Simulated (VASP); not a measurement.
Be$_{2}$Al$_{5}$: geometry relaxation (part 3 of 3)

Be$_{2}$Al$_{5}$ (7 atoms in the cell); Kohn-Sham DFT of a periodic cell, RPBE, VASP PAW PBE potentials, recommended, no spin polarisation (VASP 6.6.1); cutoff 600 eV, 3×3×7 k-mesh, fermi-dirac of 0.05 eV. The structure was built on a prototype by a generator; it need not be a known phase. It belongs to a series of runs on one base structure; here: xc = RPBE.

Geometry of the input (Å; fractional positions):
```
6.4106  0.0000  0.0000
0.0000  6.4106  0.0000
0.0000  0.0000  2.6881
Be 0.5000  0.0000  0.0000
Be 0.0000  0.5000  0.0000
Al 0.7907  0.7907  0.5000
Al 0.2093  0.2093  0.5000
Al 0.2093  0.7907  0.5000
Al 0.7907  0.2093  0.5000
Al 0.5000  0.5000  0.5000
```

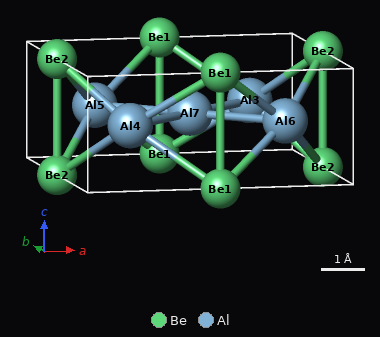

*The geometry at step 4, counting from 0 (ball-and-stick view of the cell of the calculation, seen slightly off an axis; atoms are numbered from 1 in the order of the input).*

Parts of OUTCAR, continued:
```
 -----------------------------------------------------------------------------
  energy-cutoff  :      600.00
  volume of cell :      113.17
      direct lattice vectors                 reciprocal lattice vectors
     6.412097800  0.000000000  0.000000000     0.155955201  0.000000000  0.000000000
     0.000000000  6.412097800  0.000000000     0.000000000  0.155955201 -0.000000000
     0.000000000  0.000000000  2.752637121     0.000000000 -0.000000000  0.363287987

 POSITION                                       TOTAL-FORCE (eV/Angst)
 -----------------------------------------------------------------------------------
      3.20605      6.41210      0.00000         0.000000     -0.000000      0.000000
      0.00000      3.20605      0.00000         0.000000     -0.000000      0.000000
      5.07508      5.07508      1.37632         0.002126      0.002126      0.000000
      1.33701      1.33701      1.37632        -0.002126     -0.002126     -0.000000
      1.33701      5.07508      1.37632        -0.002126      0.002126      0.000000
      5.07508      1.33701      1.37632         0.002126     -0.002126     -0.000000
      3.20605      3.20605      1.37632         0.000000      0.000000      0.000000
 -----------------------------------------------------------------------------------
    total drift:                               -0.000000     -0.000000     -0.000000

  FREE ENERGIE OF THE ION-ELECTRON SYSTEM (eV)
  ---------------------------------------------------
  free  energy   TOTEN  =       -21.8127143059 eV

  energy  without entropy=      -21.7920750328  energy(sigma->0) =      -21.80239467

--------------------------------------- Ionic step        6  -------------------------------------------

 number of electron      19.0000000 magnetization

------------------------ aborting loop because EDIFF is reached ----------------------------------------

  FORCE on cell =-STRESS in cart. coord.  units (eV):
  Direction    XX          YY          ZZ          XY          YZ          ZX
  --------------------------------------------------------------------------------------
  -------------------------------------------------------------------------------------
  Total       -0.1566129     -0.1566129     -0.2899909      0.0000000     -0.0000000      0.0000000
  in kB       -2.2172550     -2.2172550     -4.1055623      0.0000000     -0.0000000      0.0000000
  external PRESSURE =      -2.8466908 kB  Pullay stress =       0.0000000 kB

 VOLUME and BASIS-vectors are now :
 -----------------------------------------------------------------------------
  energy-cutoff  :      600.00
  volume of cell :      113.17
      direct lattice vectors                 reciprocal lattice vectors
     6.404992422  0.000000000  0.000000000     0.156128210  0.000000000  0.000000000
     0.000000000  6.404992422  0.000000000     0.000000000  0.156128210 -0.000000000
     0.000000000  0.000000000  2.758577112     0.000000000 -0.000000000  0.362505726

 POSITION                                       TOTAL-FORCE (eV/Angst)
 -----------------------------------------------------------------------------------
      3.20250      0.00000      0.00000         0.000000     -0.000000      0.000000
      6.40499      3.20250      0.00000         0.000000      0.000000      0.000000
      5.07014      5.07014      1.37929        -0.003994     -0.003994     -0.000000
      1.33486      1.33486      1.37929         0.003994      0.003994      0.000000
      1.33486      5.07014      1.37929         0.003994     -0.003994     -0.000000
      5.07014      1.33486      1.37929        -0.003994      0.003994      0.000000
      3.20250      3.20250      1.37929         0.000000      0.000000      0.000000
 -----------------------------------------------------------------------------------
    total drift:                                0.000000     -0.000000      0.000000

  FREE ENERGIE OF THE ION-ELECTRON SYSTEM (eV)
  ---------------------------------------------------
  free  energy   TOTEN  =       -21.8128117716 eV

  energy  without entropy=      -21.7933500590  energy(sigma->0) =      -21.80308092

--------------------------------------- Ionic step        7  -------------------------------------------

 number of electron      19.0000000 magnetization

------------------------ aborting loop because EDIFF is reached ----------------------------------------

  FORCE on cell =-STRESS in cart. coord.  units (eV):
  Direction    XX          YY          ZZ          XY          YZ          ZX
  --------------------------------------------------------------------------------------
  -------------------------------------------------------------------------------------
  Total       -0.2067728     -0.2067728     -0.1979393      0.0000000     -0.0000000      0.0000000
  in kB       -2.9273218     -2.9273218     -2.8022644      0.0000000     -0.0000000      0.0000000
  external PRESSURE =      -2.8856360 kB  Pullay stress =       0.0000000 kB

 VOLUME and BASIS-vectors are now :
 -----------------------------------------------------------------------------
  energy-cutoff  :      600.00
  volume of cell :      113.17
      direct lattice vectors                 reciprocal lattice vectors
     6.407832852  0.000000000  0.000000000     0.156059002  0.000000000  0.000000000
     0.000000000  6.407832852  0.000000000     0.000000000  0.156059002 -0.000000000
     0.000000000  0.000000000  2.756202555     0.000000000 -0.000000000  0.362818037

 POSITION                                       TOTAL-FORCE (eV/Angst)
 -----------------------------------------------------------------------------------
      3.20392      0.00000      0.00000        -0.000000     -0.000000     -0.000000
      0.00000      3.20392      0.00000        -0.000000     -0.000000     -0.000000
      5.07211      5.07211      1.37810        -0.001461     -0.001461     -0.000000
      1.33572      1.33572      1.37810         0.001461      0.001461      0.000000
      1.33572      5.07211      1.37810         0.001461     -0.001461     -0.000000
      5.07211      1.33572      1.37810        -0.001461      0.001461      0.000000
      3.20392      3.20392      1.37810        -0.000000     -0.000000     -0.000000
 -----------------------------------------------------------------------------------
    total drift:                                0.000000     -0.000000      0.000000

  FREE ENERGIE OF THE ION-ELECTRON SYSTEM (eV)
  ---------------------------------------------------
  free  energy   TOTEN  =       -21.8128657171 eV

  energy  without entropy=      -21.7929611046  energy(sigma->0) =      -21.80291341

--------------------------------------- Ionic step        8  -------------------------------------------

 number of electron      19.0000000 magnetization

 Free energy of the ion-electron system (eV)
  ---------------------------------------------------
  ext. energy  EPLUGINS =         0.00000000
  ---------------------------------------------------
  free energy    TOTEN  =       -21.81317856 eV

  energy without entropy =      -21.79389052  energy(sigma->0) =      -21.80353454

 E-fermi :   6.4104     XC(G=0):  -9.7352

 val. band max:        6.3454758423   @ k =   0.0000   0.0000   0.4286
 cond. band min:       6.5731047190   @ k =   0.3333   0.0000   0.1429
 fundamental gap:      0.2276288768
 Fermi energy:         6.4103980973

 k-point     1 :       0.0000    0.0000    0.0000
  band No.  band energies     occupation
      1      -3.7552      2.00000
      2      -0.6900      2.00000
      3      -0.6900      2.00000
      4      -0.0065      2.00000
      5       0.0830      2.00000
      6       2.7396      2.00000
      7       2.7396      2.00000
      8       3.0429      2.00000
      9       4.1320      2.00000
     10       8.9249      0.00000
     11       8.9249      0.00000
     12      10.2819      0.00000
     13      10.8661      0.00000

 k-point     2 :       0.3333    0.0000    0.0000
  band No.  band energies     occupation
      1      -3.3728      2.00000
      2      -2.2350      2.00000
      3      -0.3351      2.00000
      4       0.3656      2.00000
      5       1.0000      2.00000
      6       1.3488      2.00000
      7       2.5075      2.00000
      8       5.4853      2.00000
      9       5.5062      2.00000
     10       6.2820      1.85755
     11       8.9932      0.00000
     12       9.0425      0.00000
     13       9.2735      0.00000

 k-point     3 :       0.3333    0.3333    0.0000
  band No.  band energies     occupation
      1      -2.9927      2.00000
      2      -1.9258      2.00000
      3      -1.7833      2.00000
      4      -0.7220      2.00000
      5       2.4078      2.00000
      6       2.8128      2.00000
      7       3.5294      2.00000
      8       4.3402      2.00000
      9       5.9444      1.99982
     10       6.2735      1.87850
     11       7.2243      0.00000
     12       7.3828      0.00000
     13       8.3400      0.00000

 k-point     4 :       0.0000    0.0000    0.1429
  band No.  band energies     occupation
      1      -3.3727      2.00000
      2      -0.2975      2.00000
      3      -0.2975      2.00000
      4       0.3766      2.00000
      5       0.4089      2.00000
      6       3.1121      2.00000
      7       3.1121      2.00000
      8       3.4293      2.00000
      9       4.4436      2.00000
     10       9.2230      0.00000
     11       9.2230      0.00000
     12       9.2545      0.00000
     13      10.6363      0.00000

 k-point     5 :       0.3333    0.0000    0.1429
  band No.  band energies     occupation
      1      -2.9906      2.00000
      2      -1.8536      2.00000
      3       0.0566      2.00000
      4       0.7210      2.00000
      5       1.3853      2.00000
      6       1.7042      2.00000
      7       2.8662      2.00000
      8       5.8442      1.99998
      9       5.8735      1.99996
     10       6.5731      0.07436
     11       9.2892      0.00000
     12       9.3219      0.00000
     13       9.5534      0.00000

 [... the levels of 6 k-points are left out ...]

 k-point    12 :       0.3333    0.3333    0.4286
  band No.  band energies     occupation
      1       0.3535      2.00000
      2       1.4013      2.00000
      3       1.5531      2.00000
      4       2.5483      2.00000
      5       3.1457      2.00000
      6       3.9944      2.00000
      7       4.1664      2.00000
      8       5.1366      2.00000
      9       5.8425      1.99998
     10       6.1509      1.98892
     11       6.7282      0.00347
     12       7.6296      0.00000
     13       8.2007      0.00000

------------------------ aborting loop because EDIFF is reached ----------------------------------------

  FORCE on cell =-STRESS in cart. coord.  units (eV):
  Direction    XX          YY          ZZ          XY          YZ          ZX
  --------------------------------------------------------------------------------------
  -------------------------------------------------------------------------------------
  Total        0.1302996      0.1302996      0.0423590      0.0000000      0.0000000      0.0000000
  in kB        1.8560951      1.8560951      0.6033961      0.0000000      0.0000000      0.0000000
  external PRESSURE =       1.4385287 kB  Pullay stress =       0.0000000 kB

 VOLUME and BASIS-vectors are now :
 -----------------------------------------------------------------------------
  energy-cutoff  :      600.00
  volume of cell :      112.47
      direct lattice vectors                 reciprocal lattice vectors
     6.392950061  0.000000000  0.000000000     0.156422307  0.000000000  0.000000000
     0.000000000  6.392950061  0.000000000     0.000000000  0.156422307  0.000000000
     0.000000000 -0.000000000  2.752016037     0.000000000 -0.000000000  0.363369975

 POSITION                                       TOTAL-FORCE (eV/Angst)
 -----------------------------------------------------------------------------------
      3.19648      6.39295      2.75202         0.000000      0.000000     -0.000000
      6.39295      3.19648      2.75202         0.000000      0.000000     -0.000000
      5.06038      5.06038      1.37601        -0.001687     -0.001687     -0.000000
      1.33257      1.33257      1.37601         0.001687      0.001687      0.000000
      1.33257      5.06038      1.37601         0.001687     -0.001687     -0.000000
      5.06038      1.33257      1.37601        -0.001687      0.001687      0.000000
      3.19648      3.19648      1.37601         0.000000      0.000000     -0.000000
 -----------------------------------------------------------------------------------
    total drift:                               -0.000000     -0.000000     -0.000000

  FREE ENERGIE OF THE ION-ELECTRON SYSTEM (eV)
  ---------------------------------------------------
  free  energy   TOTEN  =       -21.8131785600 eV

  energy  without entropy=      -21.7938905189  energy(sigma->0) =      -21.80353454

 reached required accuracy - stopping structural energy minimisation
```

CONTCAR:
```
Be2Al5
   1.00000000000000
     6.3929500605679186    0.0000000000000000    0.0000000000000000
     0.0000000000000000    6.3929500605679186    0.0000000000000000
     0.0000000000000000   -0.0000000000000000    2.7520160372425950
  Be              Al
     2     5
Direct
     0.5000000000000000    1.0000000000000000    1.0000000000000000
     1.0000000000000000    0.5000000000000000    1.0000000000000000
     0.7915559186719322    0.7915559186719322    0.5000000000000000
     0.2084440813280678    0.2084440813280678    0.5000000000000000
     0.2084440813280678    0.7915559186719322    0.5000000000000000
     0.7915559186719322    0.2084440813280678    0.5000000000000000
     0.5000000000000000    0.5000000000000000    0.5000000000000000

  0.00000000E+00  0.00000000E+00  0.00000000E+00
  0.00000000E+00  0.00000000E+00  0.00000000E+00
  0.00000000E+00  0.00000000E+00  0.00000000E+00
  0.00000000E+00  0.00000000E+00  0.00000000E+00
  0.00000000E+00  0.00000000E+00  0.00000000E+00
  0.00000000E+00  0.00000000E+00  0.00000000E+00
  0.00000000E+00  0.00000000E+00  0.00000000E+00
```

Trajectory as extended XYZ (Å, eV, eV/Å), 8 frames, from step=0 to step=7:
```
7
Lattice="6.4106 0.0000 0.0000 0.0000 6.4106 0.0000 0.0000 0.0000 2.6881" Properties=species:S:1:pos:R:3:forces:R:3 step=0 energy=-21.78794
Be    3.2053    0.0000    0.0000    0.0000   0.0000   0.0000
Be    0.0000    3.2053    0.0000    0.0000   0.0000   0.0000
Al    5.0686    5.0686    1.3440    0.0322   0.0322   0.0000
Al    1.3420    1.3420    1.3440   -0.0322  -0.0322   0.0000
Al    1.3420    5.0686    1.3440   -0.0322   0.0322   0.0000
Al    5.0686    1.3420    1.3440    0.0322  -0.0322   0.0000
Al    3.2053    3.2053    1.3440    0.0000   0.0000   0.0000
7
Lattice="6.4498 0.0000 0.0000 0.0000 6.4498 0.0000 0.0000 0.0000 2.7190" Properties=species:S:1:pos:R:3:forces:R:3 step=1 energy=-21.80338
Be    3.2249    0.0000    0.0000    0.0000   0.0000   0.0000
Be    6.4498    3.2249    0.0000    0.0000   0.0000   0.0000
Al    5.1011    5.1011    1.3595    0.0227   0.0227   0.0000
Al    1.3486    1.3486    1.3595   -0.0227  -0.0227   0.0000
Al    1.3486    5.1011    1.3595   -0.0227   0.0227   0.0000
Al    5.1011    1.3486    1.3595    0.0227  -0.0227   0.0000
Al    3.2249    3.2249    1.3595    0.0000   0.0000   0.0000
7
Lattice="6.4511 0.0000 0.0000 0.0000 6.4511 0.0000 0.0000 0.0000 2.7200" Properties=species:S:1:pos:R:3:forces:R:3 step=2 energy=-21.80339
Be    3.2255    6.4511    0.0000    0.0000   0.0000   0.0000
Be    0.0000    3.2255    0.0000    0.0000   0.0000   0.0000
Al    5.1022    5.1022    1.3600    0.0223   0.0223   0.0000
Al    1.3489    1.3489    1.3600   -0.0223  -0.0223   0.0000
Al    1.3489    5.1022    1.3600   -0.0223   0.0223   0.0000
Al    5.1022    1.3489    1.3600    0.0223  -0.0223   0.0000
Al    3.2255    3.2255    1.3600    0.0000   0.0000   0.0000
7
Lattice="6.4378 0.0000 0.0000 0.0000 6.4378 0.0000 0.0000 0.0000 2.7311" Properties=species:S:1:pos:R:3:forces:R:3 step=3 energy=-21.80729
Be    3.2189    0.0000    0.0000    0.0000   0.0000   0.0000
Be    6.4378    3.2189    0.0000    0.0000   0.0000   0.0000
Al    5.0930    5.0930    1.3656    0.0189   0.0189   0.0000
Al    1.3448    1.3448    1.3656   -0.0189  -0.0189   0.0000
Al    1.3448    5.0930    1.3656   -0.0189   0.0189   0.0000
Al    5.0930    1.3448    1.3656    0.0189  -0.0189   0.0000
Al    3.2189    3.2189    1.3656    0.0000   0.0000   0.0000
7
Lattice="6.4121 0.0000 0.0000 0.0000 6.4121 0.0000 0.0000 0.0000 2.7526" Properties=species:S:1:pos:R:3:forces:R:3 step=4 energy=-21.81271
Be    3.2060    6.4121    0.0000    0.0000   0.0000   0.0000
Be    0.0000    3.2060    0.0000    0.0000   0.0000   0.0000
Al    5.0751    5.0751    1.3763    0.0021   0.0021   0.0000
Al    1.3370    1.3370    1.3763   -0.0021  -0.0021   0.0000
Al    1.3370    5.0751    1.3763   -0.0021   0.0021   0.0000
Al    5.0751    1.3370    1.3763    0.0021  -0.0021   0.0000
Al    3.2060    3.2060    1.3763    0.0000   0.0000   0.0000
7
Lattice="6.4050 0.0000 0.0000 0.0000 6.4050 0.0000 0.0000 0.0000 2.7586" Properties=species:S:1:pos:R:3:forces:R:3 step=5 energy=-21.81281
Be    3.2025    0.0000    0.0000    0.0000   0.0000   0.0000
Be    6.4050    3.2025    0.0000    0.0000   0.0000   0.0000
Al    5.0701    5.0701    1.3793   -0.0040  -0.0040   0.0000
Al    1.3349    1.3349    1.3793    0.0040   0.0040   0.0000
Al    1.3349    5.0701    1.3793    0.0040  -0.0040   0.0000
Al    5.0701    1.3349    1.3793   -0.0040   0.0040   0.0000
Al    3.2025    3.2025    1.3793    0.0000   0.0000   0.0000
7
Lattice="6.4078 0.0000 0.0000 0.0000 6.4078 0.0000 0.0000 0.0000 2.7562" Properties=species:S:1:pos:R:3:forces:R:3 step=6 energy=-21.81287
Be    3.2039    0.0000    0.0000    0.0000   0.0000   0.0000
Be    0.0000    3.2039    0.0000    0.0000   0.0000   0.0000
Al    5.0721    5.0721    1.3781   -0.0015  -0.0015   0.0000
Al    1.3357    1.3357    1.3781    0.0015   0.0015   0.0000
Al    1.3357    5.0721    1.3781    0.0015  -0.0015   0.0000
Al    5.0721    1.3357    1.3781   -0.0015   0.0015   0.0000
Al    3.2039    3.2039    1.3781    0.0000   0.0000   0.0000
7
Lattice="6.3930 0.0000 0.0000 0.0000 6.3930 0.0000 0.0000 -0.0000 2.7520" Properties=species:S:1:pos:R:3:forces:R:3 step=7 energy=-21.81318
Be    3.1965    6.3929    2.7520    0.0000   0.0000   0.0000
Be    6.3929    3.1965    2.7520    0.0000   0.0000   0.0000
Al    5.0604    5.0604    1.3760   -0.0017  -0.0017   0.0000
Al    1.3326    1.3326    1.3760    0.0017   0.0017   0.0000
Al    1.3326    5.0604    1.3760    0.0017  -0.0017   0.0000
Al    5.0604    1.3326    1.3760   -0.0017   0.0017   0.0000
Al    3.1965    3.1965    1.3760    0.0000   0.0000   0.0000
```

Summary:

- outcome: converged
- space group (tolerance 0.01 Å): P4/mmm (123)
- electrons treated: 19
- free energy: −21.8132 eV
- Fermi energy: 6.410 eV
- gap on the k-point mesh: none (metallic)
- pressure: 0.14 GPa
- final volume: 112.47 Å³
- largest force (length of the vector) at the end: 0.002 eV/Å
- final cell: a = 6.393 Å, b = 6.393 Å, c = 2.752 Å, α = 90.00°, β = 90.00°, γ = 90.00°
- wall time: 39 s
- peak memory: 0.25 GiB

Hardware used: one MPI rank of Intel Xeon 6975P-C (Granite Rapids). The host was shared with other jobs.

Follow-up:

There is a warning in the output of the VASP run above:

```
Your highest band is occupied at some k-points! Unless you are
performing a calculation for an insulator or semiconductor, without
unoccupied bands, you have included TOO FEW BANDS!! Please increase
the parameter NBANDS in file INCAR to ensure that the highest band
is unoccupied at all k-points. It is always recommended to include
a few unoccupied bands to accelerate the convergence of
molecular-dynamics runs (even for insulators or semiconductors),
since the presence of unoccupied bands improves wavefunction
prediction and helps to suppress 'band-crossings'.
```

With 13 bands the highest one wasn't always empty. A run without an empty band can't tell whether further states should be occupied, and if they should, its results are off.

The run was repeated with this line in the INCAR, all else as before:

```
NBANDS = 19
```

The warning no longer appears.

|  | first run | second run |
| --- | --- | --- |
| energy per atom, σ → 0 (eV) | -3.1148 | -3.1148 |
| relaxed volume per atom (Å³) | 16.07 | 16.07 |
| relaxed length of the first cell vector (Å) | 6.393 | 6.393 |
| relaxed length of the third cell vector (Å) | 2.752 | 2.752 |

Here the values hardly move, which could only be known by checking.

Both runs used VASP 6.6.1, the later one in a build with local bug fixes. The second took 60 s on one core of an Intel Xeon 6975P-C, on a shared host.

Launch command:

```sh
cat potpaw_PBE.64/Be/POTCAR potpaw_PBE.64/Al/POTCAR > POTCAR
mpirun -np 1 vasp_std > vasp.out
```
